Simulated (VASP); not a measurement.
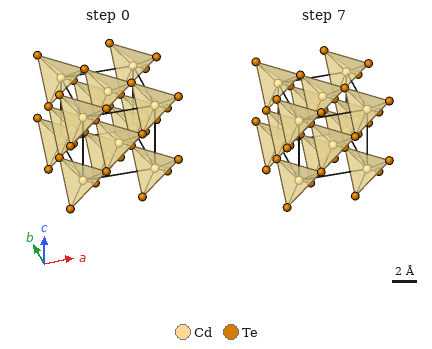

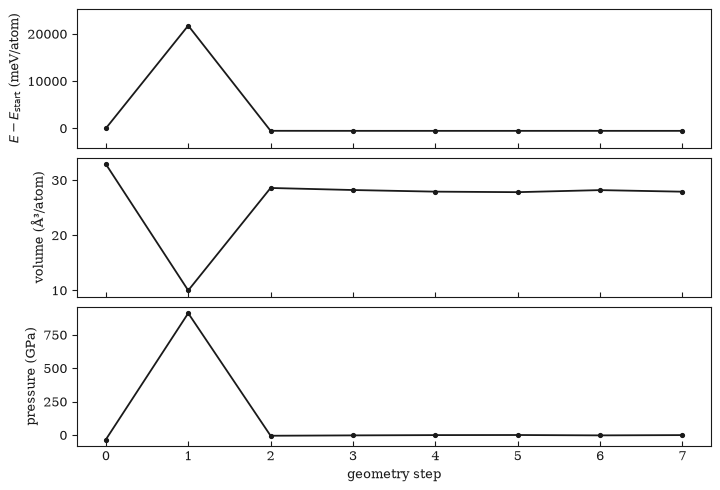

First and last geometry of a relaxation of solid CdTe (set up in F-43m), with the history of the run. Style: polyhedral. Shown: the conventional cell (4 times the calculation's cell), from a free direction. Lengths and directions refer to the drawn axes.

The run lets cell and atoms move.

Computed with VASP, Kohn-Sham DFT of a periodic cell, PBE, VASP PAW PBE potentials, recommended.

Input file:
```
SYSTEM = CdTe
PREC     = Accurate       ! precision mode
ENCUT    = 200            ! plane-wave cutoff, eV
EDIFF    = 1E-7           ! SCF threshold, eV
ISMEAR   = 0              ! smearing method
SIGMA    = 0.02           ! smearing width, eV
LREAL    = .False.        ! projectors in reciprocal space
LASPH    = .True.         ! aspherical terms in the spheres
NELM     = 100            ! most SCF steps
ALGO     = Normal         ! electronic algorithm
ISIF     = 3              ! what is computed and relaxed
LWAVE    = .False.        ! write WAVECAR
LCHARG   = .False.        ! write CHGCAR
GGA      = PE             ! functional
IBRION   = 2              ! ionic algorithm
NSW      = 80             ! ionic steps
EDIFFG   = -0.002         ! ionic threshold
```

Launched with:
```bash
cat potpaw_PBE.64/Cd/POTCAR potpaw_PBE.64/Te/POTCAR > POTCAR
mpirun -np 1 vasp_std > vasp.out
```

Read the history and describe the run.

Answer. It converged. No atom moves by more than 0.005 Å relative to the cell. Cell: a = b = c 6.410 → 6.067 Å (−5.3 %). Volume −15.2 %. Among the contacts that change: Cd–Te 2.776 → 2.627 Å. The space group stays F-43m (No. 216). Over 7 geometry steps the energy falls by 528 meV per atom. All forces vanish by symmetry, so only the cell relaxes. The pressure goes from −33.08 to 0.00 GPa. At step 1 the optimiser overshot: the energy rose above the start, and later steps came back. The volume changes by over a tenth within one run on a fixed set of plane waves, so the end point should be relaxed again from the new cell. It ran on 1 thread of Intel(R) Xeon(R) Platinum 8488C (Sapphire Rapids), on a shared host.

```json
{"step": "0", "E − E(0), meV/atom": "0.00", "pressure, GPa": "-33.08", "volume, Å³/atom": "32.922"}
{"step": "1", "E − E(0), meV/atom": "21766.39", "pressure, GPa": "912.40", "volume, Å³/atom": "9.994"}
{"step": "2", "E − E(0), meV/atom": "-518.36", "pressure, GPa": "-4.77", "volume, Å³/atom": "28.595"}
{"step": "3", "E − E(0), meV/atom": "-526.43", "pressure, GPa": "-2.15", "volume, Å³/atom": "28.222"}
{"step": "4", "E − E(0), meV/atom": "-528.47", "pressure, GPa": "-0.05", "volume, Å³/atom": "27.928"}
{"step": "5", "E − E(0), meV/atom": "-528.30", "pressure, GPa": "0.64", "volume, Å³/atom": "27.834"}
{"step": "6", "E − E(0), meV/atom": "-526.65", "pressure, GPa": "-2.04", "volume, Å³/atom": "28.206"}
{"step": "7", "E − E(0), meV/atom": "-528.47", "pressure, GPa": "0.00", "volume, Å³/atom": "27.921"}
```

Timing: the PBE cell relaxation behind this (2 atoms in its input) took 38 s of wall time on one MPI rank of Intel Xeon Platinum 8488C (Sapphire Rapids). The machine was shared with other jobs.

A second look at the settings:

A setting needs another look in the VASP run above. ENCUT = 200 eV lies below the default cutoff (ENMAX) of the Cd potential. An incomplete basis shows most in the stress, where it acts as a false pressure (Pulay stress), and so also in a relaxed cell. The usual choice for stresses is about 1.3 times the largest ENMAX.

So the calculation was run again with this line in the INCAR, and nothing else changed:

```
ENCUT = 360
```

|  | first run | second run |
| --- | --- | --- |
| relaxed volume per atom (Å³) | 27.92 | 36.12 |
| relaxed length of the first cell vector (Å) | 4.290 | 4.675 |
| gap on the k mesh (eV) | 1.38 | 0.59 |

With the change the relaxed volume per atom grows by 8.20 Å³ (29 %) and the gap falls by 0.79 eV. As far as this setting goes, the second run's values are the better ones. But the second run ends far from its input cell, whose plane waves it kept, so it should be relaxed again from there. The other settings and the input cell are as before, and weren't tested. The table's cell vectors are those of the input file, which needn't be the axes named or drawn above.

Both runs used VASP 6.6.1, the later one in a build with local bug fixes that don't change this comparison. The second took 30 s on one core of an Intel Xeon 6975P-C, on a shared host.
